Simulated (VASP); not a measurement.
**Geometry relaxation of Al (part 1 of 2)**

The run: geometry relaxation of Al (slab, 9 atoms in the cell). Method and program: Kohn-Sham DFT of a periodic cell, PBEsol, VASP PAW PBE potentials, recommended, no spin polarisation (VASP 6.6.1).

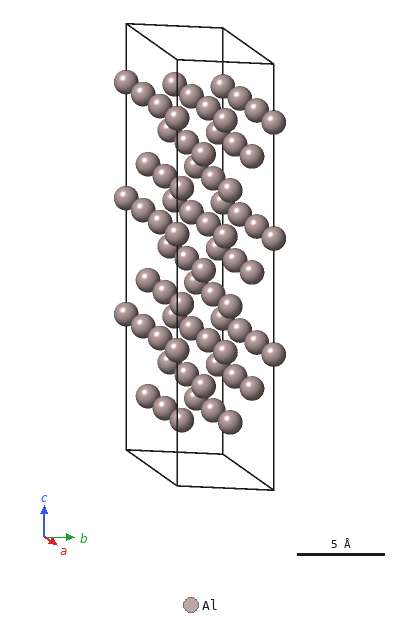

Figure 1. The structure as given in the input (spheres-only view of the 3 × 2 repeat of the cell, with the vacuum cut short, seen slightly off an axis).

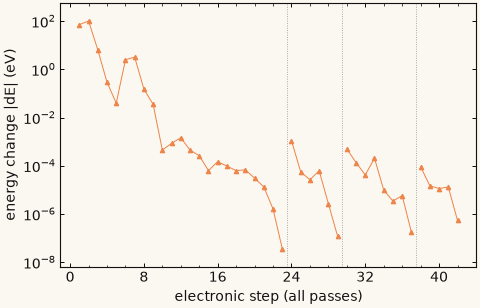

Figure 2. Convergence of the self-consistent field: energy change |dE| against the electronic step. Each stretch between dotted lines is the SCF of one geometry step of a relaxation. The 4 ionic steps take 5 to 23 electronic steps each. The density is held fixed in the first few steps, and dE rises again when its update begins.

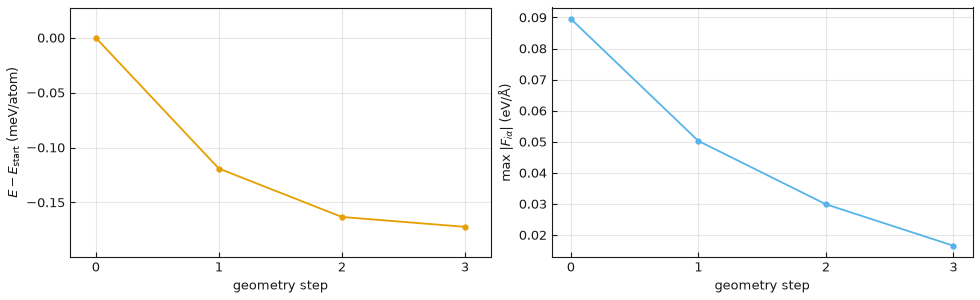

Figure 3. Progress of the relaxation, step by step (steps are counted from 0). After 3 geometry steps the energy has fallen by 0.2 meV per atom. Largest force component: 0.09 eV/Å at the start, 0.017 eV/Å at the end. The largest moves, 0.010 Å, are those of Al2 and Al8. The cell doesn't change. Among the contacts that change: Al1–Al2 2.839 → 2.853 Å, Al2–Al3 2.839 → 2.827 Å. (Atoms are counted from 1 in the order of the input.)

These pictures come from the run below.

INCAR
```
ALGO     = Fast           # electronic algorithm
EDIFF    = 1E-6           # SCF threshold, eV
EDIFFG   = -0.02          # ionic threshold
ENCUT    = 520            # plane-wave cutoff, eV
GGA      = PS             # functional
IBRION   = 2              # ionic algorithm
ISIF     = 2              # what is computed and relaxed
ISMEAR   = 1              # smearing method
KPAR     = 8            
LASPH    = True           # aspherical terms in the spheres
LCHARG   = False          # write CHGCAR
LREAL    = False          # projectors in reciprocal space
LWAVE    = False          # write WAVECAR
NELM     = 80             # most SCF steps
NSW      = 40             # ionic steps
PREC     = Accurate       # precision mode
SIGMA    = 0.2            # smearing width, eV
```

KPOINTS
```
k-points
0
Gamma
  18 18 1
```

POSCAR
```
Al
1.0
    2.8390337265      0.0000000000      0.0000000000
    1.4195168632      2.4586753293      0.0000000000
    0.0000000000      0.0000000000     33.5444906464
Al
9
Direct
    0.3333333333      0.3333333333      0.2235836603
    0.6666666667      0.6666666667      0.2926877452
    0.0000000000      0.0000000000      0.3617918301
    0.3333333333      0.3333333333      0.4308959151
    0.6666666667      0.6666666667      0.5000000000
    0.0000000000      0.0000000000      0.5691040849
    0.3333333333      0.3333333333      0.6382081699
    0.6666666667      0.6666666667      0.7073122548
    0.0000000000      0.0000000000      0.7764163397
```

Command:
```bash
cat potpaw_PBE.64/Al/POTCAR > POTCAR
mpirun -np 8 vasp_std > vasp.out
```

OSZICAR
```
N       E                     dE             d eps       ncg     rms          rms(c)
DAV:   1     0.710778896461E+02    0.71078E+02   -0.91616E+03  1348   0.111E+03
DAV:   2    -0.301506929251E+02   -0.10123E+03   -0.97630E+02  1720   0.167E+02
DAV:   3    -0.366060034918E+02   -0.64553E+01   -0.61019E+01  2006   0.365E+01
DAV:   4    -0.368965970030E+02   -0.29059E+00   -0.26437E+00  2196   0.793E+00
DAV:   5    -0.369360853297E+02   -0.39488E-01   -0.35322E-01  2074   0.134E+00    0.453E+00
RMM:   6    -0.394087823695E+02   -0.24727E+01   -0.18909E+01  1585   0.666E+00    0.419E+00
RMM:   7    -0.361876309064E+02    0.32212E+01   -0.41289E+00  1562   0.391E+00    0.225E+00
RMM:   8    -0.360373040223E+02    0.15033E+00   -0.72783E-01  1509   0.248E+00    0.835E-01
RMM:   9    -0.360020651927E+02    0.35239E-01   -0.12210E-01  1570   0.125E+00    0.286E-01
RMM:  10    -0.360025114141E+02   -0.44622E-03   -0.49524E-02  1604   0.661E-01    0.181E-01
RMM:  11    -0.360033651578E+02   -0.85374E-03   -0.26558E-02  1540   0.429E-01    0.885E-02
RMM:  12    -0.360019151018E+02    0.14501E-02   -0.56299E-03  1681   0.251E-01    0.486E-02
RMM:  13    -0.360023611442E+02   -0.44604E-03   -0.39714E-03  1589   0.143E-01    0.318E-02
RMM:  14    -0.360026225040E+02   -0.26136E-03   -0.98822E-04  1618   0.809E-02    0.246E-02
RMM:  15    -0.360026853146E+02   -0.62811E-04   -0.61547E-04  1406   0.640E-02    0.156E-02
RMM:  16    -0.360028326810E+02   -0.14737E-03   -0.10356E-04  1374   0.392E-02    0.620E-03
RMM:  17    -0.360029291936E+02   -0.96513E-04   -0.74787E-05  1427   0.237E-02    0.448E-03
RMM:  18    -0.360029918494E+02   -0.62656E-04   -0.26197E-05  1147   0.155E-02    0.597E-03
RMM:  19    -0.360030592951E+02   -0.67446E-04   -0.17733E-05  1178   0.127E-02    0.207E-03
RMM:  20    -0.360030898177E+02   -0.30523E-04    0.19937E-06   984   0.852E-03    0.165E-03
RMM:  21    -0.360031029729E+02   -0.13155E-04    0.29286E-06   923   0.598E-03    0.907E-04
RMM:  22    -0.360031045824E+02   -0.16095E-05    0.45691E-06   768   0.401E-03    0.858E-04
RMM:  23    -0.360031045460E+02    0.36442E-07    0.51543E-06   700   0.303E-03
   1 F= -.36003105E+02 E0= -.36004166E+02  d E =-.360031E+02
       N       E                     dE             d eps       ncg     rms          rms(c)
DAV:   1    -0.360042064400E+02   -0.11019E-02   -0.15023E-02  1632   0.646E-01    0.381E-02
RMM:   2    -0.360042619449E+02   -0.55505E-04   -0.10352E-03  1487   0.175E-01    0.214E-02
RMM:   3    -0.360042356474E+02    0.26297E-04   -0.43897E-04  1707   0.708E-02    0.195E-02
RMM:   4    -0.360041739088E+02    0.61739E-04   -0.68374E-05  1461   0.384E-02    0.118E-02
RMM:   5    -0.360041765782E+02   -0.26694E-05   -0.35726E-05  1369   0.199E-02    0.825E-03
RMM:   6    -0.360041766978E+02   -0.11957E-06   -0.36225E-06   945   0.108E-02
   2 F= -.36004177E+02 E0= -.36005225E+02  d E =-.107215E-02
       N       E                     dE             d eps       ncg     rms          rms(c)
DAV:   1    -0.360046760266E+02   -0.49945E-03   -0.46234E-02  1484   0.114E+00    0.669E-02
RMM:   2    -0.360048115954E+02   -0.13557E-03   -0.30350E-03  1477   0.308E-01    0.361E-02
RMM:   3    -0.360047701770E+02    0.41418E-04   -0.13475E-03  1711   0.126E-01    0.352E-02
RMM:   4    -0.360045661508E+02    0.20403E-03   -0.23609E-04  1578   0.686E-02    0.214E-02
RMM:   5    -0.360045759960E+02   -0.98451E-05   -0.12135E-04  1680   0.347E-02    0.169E-02
RMM:   6    -0.360045793935E+02   -0.33975E-05   -0.19120E-05  1150   0.158E-02    0.631E-03
RMM:   7    -0.360045735823E+02    0.58112E-05   -0.10914E-05  1237   0.120E-02    0.396E-03
RMM:   8    -0.360045737582E+02   -0.17597E-06   -0.20619E-06   892   0.736E-03
   3 F= -.36004574E+02 E0= -.36005562E+02  d E =-.146921E-02
       N       E                     dE             d eps       ncg     rms          rms(c)
DAV:   1    -0.360046637855E+02   -0.90203E-04   -0.38196E-03  1508   0.325E-01    0.187E-02
RMM:   2    -0.360046785927E+02   -0.14807E-04   -0.25748E-04  1480   0.885E-02    0.112E-02
RMM:   3    -0.360046672843E+02    0.11308E-04   -0.10678E-04  1627   0.363E-02    0.893E-03
RMM:   4    -0.360046541492E+02    0.13135E-04   -0.15362E-05  1246   0.196E-02    0.477E-03
RMM:   5    -0.360046546909E+02   -0.54172E-06   -0.78912E-06  1045   0.111E-02
   4 F= -.36004655E+02 E0= -.36005663E+02  d E =-.155014E-02
```

Parts of OUTCAR
```
EDIFF = 1E-6
   EDIFFG = -0.02
   ENCUT = 520
   GGA = PS
   IBRION = 2
   ISIF = 2
   ISMEAR = 1
   LASPH = True
   LREAL = False
   NELM = 80
   NSW = 40
   PREC = Accurate

 ion  position               nearest neighbor table
   1  0.333  0.333  0.224-   2 2.84   2 2.84   2 2.84
   2  0.667  0.667  0.293-   1 2.84   3 2.84   1 2.84   3 2.84   3 2.84   1 2.84
   3  0.000  0.000  0.362-   2 2.84   2 2.84   2 2.84   4 2.84   4 2.84   4 2.84
   4  0.333  0.333  0.431-   5 2.84   5 2.84   5 2.84   3 2.84   3 2.84   3 2.84
   5  0.667  0.667  0.500-   4 2.84   6 2.84   4 2.84   6 2.84   6 2.84   4 2.84
   6  0.000  0.000  0.569-   5 2.84   5 2.84   5 2.84   7 2.84   7 2.84   7 2.84
   7  0.333  0.333  0.638-   8 2.84   8 2.84   8 2.84   6 2.84   6 2.84   6 2.84
   8  0.667  0.667  0.707-   7 2.84   9 2.84   7 2.84   9 2.84   9 2.84   7 2.84
   9  0.000  0.000  0.776-   8 2.84   8 2.84   8 2.84

  LATTYP: Found a hexagonal cell.
 ALAT       =     2.8390337264
 C/A-ratio  =    11.8154604273

  Lattice vectors:

 A1 = (  -1.4195168632,  -2.4586753293,   0.0000000000)
 A2 = (   2.8390337265,   0.0000000000,   0.0000000000)
 A3 = (   0.0000000000,   0.0000000000,  33.5444906464)

Analysis of symmetry for initial positions (statically):
=====================================================================
 Subroutine PRICEL returns:
 Original cell was already a primitive cell.

 Routine SETGRP: Setting up the symmetry group for a
 hexagonal supercell.

 Subroutine GETGRP returns: Found 12 space group operations
 (whereof  6 operations were pure point group operations)
 out of a pool of 24 trial point group operations.

The static configuration has the point symmetry C_3v.
 The point group associated with its full space group is D_3d.

Analysis of symmetry for dynamics (positions and initial velocities):
=====================================================================
 Subroutine PRICEL returns:
 Original cell was already a primitive cell.

 Routine SETGRP: Setting up the symmetry group for a
 hexagonal supercell.

 Subroutine GETGRP returns: Found 12 space group operations
 (whereof  6 operations were pure point group operations)
 out of a pool of 24 trial point group operations.

The dynamic configuration has the point symmetry C_3v.
 The point group associated with its full space group is D_3d.

 Subroutine INISYM returns: Found 12 space group operations
 (whereof  6 operations are pure point group operations),
 and found     1 'primitive' translations

----------------------------------------------------------------------------------------

                                     Primitive cell

  volume of cell :     234.1493

  direct lattice vectors                    reciprocal lattice vectors
     2.839033726  0.000000000  0.000000000     0.352232519 -0.203361539  0.000000000
     1.419516863  2.458675329  0.000000000     0.000000000  0.406723079  0.000000000
     0.000000000  0.000000000 33.544490646     0.000000000  0.000000000  0.029811155

  length of vectors
     2.839033726  2.839033726 33.544490646     0.406723079  0.406723079  0.029811155

  position of ions in fractional coordinates (direct lattice)
     0.333333333  0.333333333  0.223583660
     0.666666667  0.666666667  0.292687745
     0.000000000  0.000000000  0.361791830
     0.333333333  0.333333333  0.430895915
     0.666666667  0.666666667  0.500000000
     0.000000000  0.000000000  0.569104085
     0.333333333  0.333333333  0.638208170
     0.666666667  0.666666667  0.707312255
     0.000000000  0.000000000  0.776416340

  ion indices of the primitive-cell ions
   primitive index   ion index
                 1           1
                 2           2
                 3           3
                 4           4
                 5           5
                 6           6
                 7           7
                 8           8
                 9           9

----------------------------------------------------------------------------------------

 KPOINTS: k-points

Automatic generation of k-mesh.
 Grid dimensions read from file:
 generate k-points for:   18   18    1

 Generating k-lattice:

  Cartesian coordinates                     Fractional coordinates (reciprocal lattice)
     0.019568473 -0.011297863  0.000000000     0.055555556  0.000000000  0.000000000
     0.000000000  0.022595727  0.000000000     0.000000000  0.055555556  0.000000000
     0.000000000  0.000000000  0.029811155     0.000000000  0.000000000  1.000000000

  Length of vectors
     0.022595727  0.022595727  0.029811155

  Shift w.r.t. Gamma in fractional coordinates (k-lattice)
     0.000000000  0.000000000  0.000000000

 Subroutine IBZKPT returns following result:
 ===========================================

 Found     37 irreducible k-points:

 Following reciprocal coordinates:
            Coordinates               Weight
  0.000000  0.000000  0.000000      1.000000
  0.055556 -0.000000  0.000000      6.000000
  0.111111 -0.000000  0.000000      6.000000
  0.166667 -0.000000  0.000000      6.000000
  0.222222 -0.000000  0.000000      6.000000
  0.277778 -0.000000  0.000000      6.000000
  0.333333 -0.000000  0.000000      6.000000
  0.388889 -0.000000  0.000000      6.000000
  0.444444 -0.000000  0.000000      6.000000
  0.500000 -0.000000  0.000000      3.000000
  0.111111  0.055556  0.000000      6.000000
  0.166667  0.055556  0.000000     12.000000
  0.222222  0.055556  0.000000     12.000000
  0.277778  0.055556  0.000000     12.000000
  0.333333  0.055556  0.000000     12.000000
  0.388889  0.055556  0.000000     12.000000
  0.444444  0.055556  0.000000     12.000000
  0.500000  0.055556  0.000000     12.000000
  0.222222  0.111111  0.000000      6.000000
  0.277778  0.111111  0.000000     12.000000
  0.333333  0.111111  0.000000     12.000000
  0.388889  0.111111  0.000000     12.000000
  0.444444  0.111111  0.000000     12.000000
  0.500000  0.111111  0.000000     12.000000
 [... further k-points ...]
   k-points           NKPTS =     37   k-points in BZ     NKDIM =     37   number of bands    NBANDS=     18
   number of dos      NEDOS =    301   number of ions     NIONS =      9
   total plane-waves  NPLWV = 144000
   dimension x,y,z NGX =    24 NGY =   24 NGZ =  250
   dimension x,y,z NGXF=    48 NGYF=   48 NGZF=  500
   ions per type =               9
   NGX,Y,Z   is equivalent  to a cutoff of  14.05, 14.05, 12.39 a.u.
   NGXF,Y,Z  is equivalent  to a cutoff of  28.11, 28.11, 24.78 a.u.
 SYSTEM =  unknown system
   PREC   = accura    normal or accurate (medium, high low for compatibility)
   ISTART =      0    job   : 0-new  1-cont  2-samecut
   ICHARG =      2    charge: 1-file 2-atom 10-const
   ISPIN  =      1    spin polarized calculation?
   LNONCOLLINEAR =      F non collinear calculations
   LSORBIT =      F    spin-orbit coupling
   LASPH  =      T    aspherical Exc in radial PAW
   ENCUT  =  520.0 eV  38.22 Ry    6.18 a.u.   5.28  5.28 62.37*2*pi/ulx,y,z
   NELM   =     80;   NELMIN=  2; NELMDL= -5     # of ELM steps
   EDIFF  = 0.1E-05   stopping-criterion for ELM
   LREAL  =      F    real-space projection
   EDIFFG = -.2E-01   stopping-criterion for IOM
   NSW    =     40    number of steps for IOM
   IBRION =      2    ionic relax: 0-MD 1-quasi-New 2-CG
   NFREE  =      1    steps in history (QN), initial steepest desc. (CG)
   ISIF   =      2    stress and relaxation
   ISYM   =      2    0-nonsym 1-usesym 2-fastsym
   POTIM  = 0.5000    time-step for ionic-motion
   TEBEG  =    0.0;   TEEND  =   0.0 temperature during run
   PSTRESS=    0.0 pullay stress
   NELECT =      27.0000    total number of electrons
   NUPDOWN=      -1.0000    fix difference up-down
   EMIN   =  10.00;   EMAX   =-10.00  energy-range for DOS
   EFERMI =   0.00;   METHOD = LEGACY
   ISMEAR =     1;   SIGMA  =   0.20  broadening in eV -4-tet -1-fermi 0-gaus
   EFERMI_NEDOS =   21; number of points for ismear=-14 and -15
   IALGO  =     68    algorithm
   IMIX   =      4    mixing-type and parameters
     AMIX     =   0.40;   BMIX     =  1.00
     AMIX_MAG =   1.60;   BMIX_MAG =  1.00
  volume/ion in A,a.u.               =      26.02       175.57
  Fermi-wavevector in a.u.,A,eV,Ry     =   0.796829  1.505788  8.638834  0.634936
  Thomas-Fermi vector in A             =   1.903428
   LORBIT       =      0    0 simple, 1 ext, 2 COOP (PROOUT), +10 PAW based schemes
   GGA     = PS    functional components
   LHFCALC =     F    Hartree Fock is set to
   AEXX    =    0.0000 exact exchange contribution
   IVDW    =     0    specifies the selected vdW correction
   LEPSILON=     F    determine dielectric tensor
   LRPA    =     F    only Hartree local field effects (RPA)
 conjugate gradient relaxation of ions
 non-spin polarized calculation
 RMM-DIIS sequential band-by-band and
 Methfessel and Paxton  Order N= 1 SIGMA  =   0.20
  energy-cutoff  :      520.00
  volume of cell :      234.15
 maximum number of plane-waves:      6347
 NGX is ok and might be reduce to    24
   NGX = 11   NGY = 11   NGZ =125

--------------------------------------- Ionic step        1  -------------------------------------------

 number of electron      27.0000000 magnetization

 Free energy of the ion-electron system (eV)
  ---------------------------------------------------
  ext. energy  EPLUGINS =         0.00000000
  ---------------------------------------------------
  free energy    TOTEN  =       -36.00310455 eV

  energy without entropy =      -36.00628947  energy(sigma->0) =      -36.00416619

------------------------ aborting loop because EDIFF is reached ----------------------------------------

  FORCE on cell =-STRESS in cart. coord.  units (eV):
  Direction    XX          YY          ZZ          XY          YZ          ZX
  --------------------------------------------------------------------------------------
  -------------------------------------------------------------------------------------
  Total       -1.2086314     -1.2086314      0.2320174      0.0000000      0.0000000      0.0000000
  in kB       -8.2701147     -8.2701147      1.5875894      0.0000000      0.0000000      0.0000000
  external PRESSURE =      -4.9842133 kB  Pullay stress =       0.0000000 kB

 VOLUME and BASIS-vectors are now :
 -----------------------------------------------------------------------------
  energy-cutoff  :      520.00
  volume of cell :      234.15
      direct lattice vectors                 reciprocal lattice vectors
     2.839033726  0.000000000  0.000000000     0.352232519 -0.203361539  0.000000000
     1.419516863  2.458675329  0.000000000     0.000000000  0.406723079  0.000000000
     0.000000000  0.000000000 33.544490646     0.000000000  0.000000000  0.029811155

 POSITION                                       TOTAL-FORCE (eV/Angst)
```

(Continued in part 2 of 2.)

Run time: the PBEsol relaxation behind this (9 atoms in its input) took 1.7 min of wall time on 8 MPI ranks of Intel Xeon Platinum 8488C (Sapphire Rapids). The host was shared, so the time is rough.

Follow-up:

There is a warning in the output of the VASP run above:

```
Your highest band is occupied at some k-points! Unless you are
performing a calculation for an insulator or semiconductor, without
unoccupied bands, you have included TOO FEW BANDS!! Please increase
the parameter NBANDS in file INCAR to ensure that the highest band
is unoccupied at all k-points. It is always recommended to include
a few unoccupied bands to accelerate the convergence of
molecular-dynamics runs (even for insulators or semiconductors),
since the presence of unoccupied bands improves wavefunction
prediction and helps to suppress 'band-crossings'.
```

With 18 bands the highest one wasn't always empty. A run without an empty band can't tell whether further states should be occupied, and if they should, its results are off.

The run was repeated with this line in the INCAR, and nothing else changed:

```
NBANDS = 26
```

The warning no longer appears.

|  | first run | second run |
| --- | --- | --- |
| energy per atom, σ → 0 (eV) | -4.0006 | -4.0006 |

Here the values hardly move, which could only be known by checking.

Both runs used VASP 6.6.1, the later one in a build with local bug fixes. The second took 19 min on one core of an Intel Xeon Platinum 8375C, on a shared host.
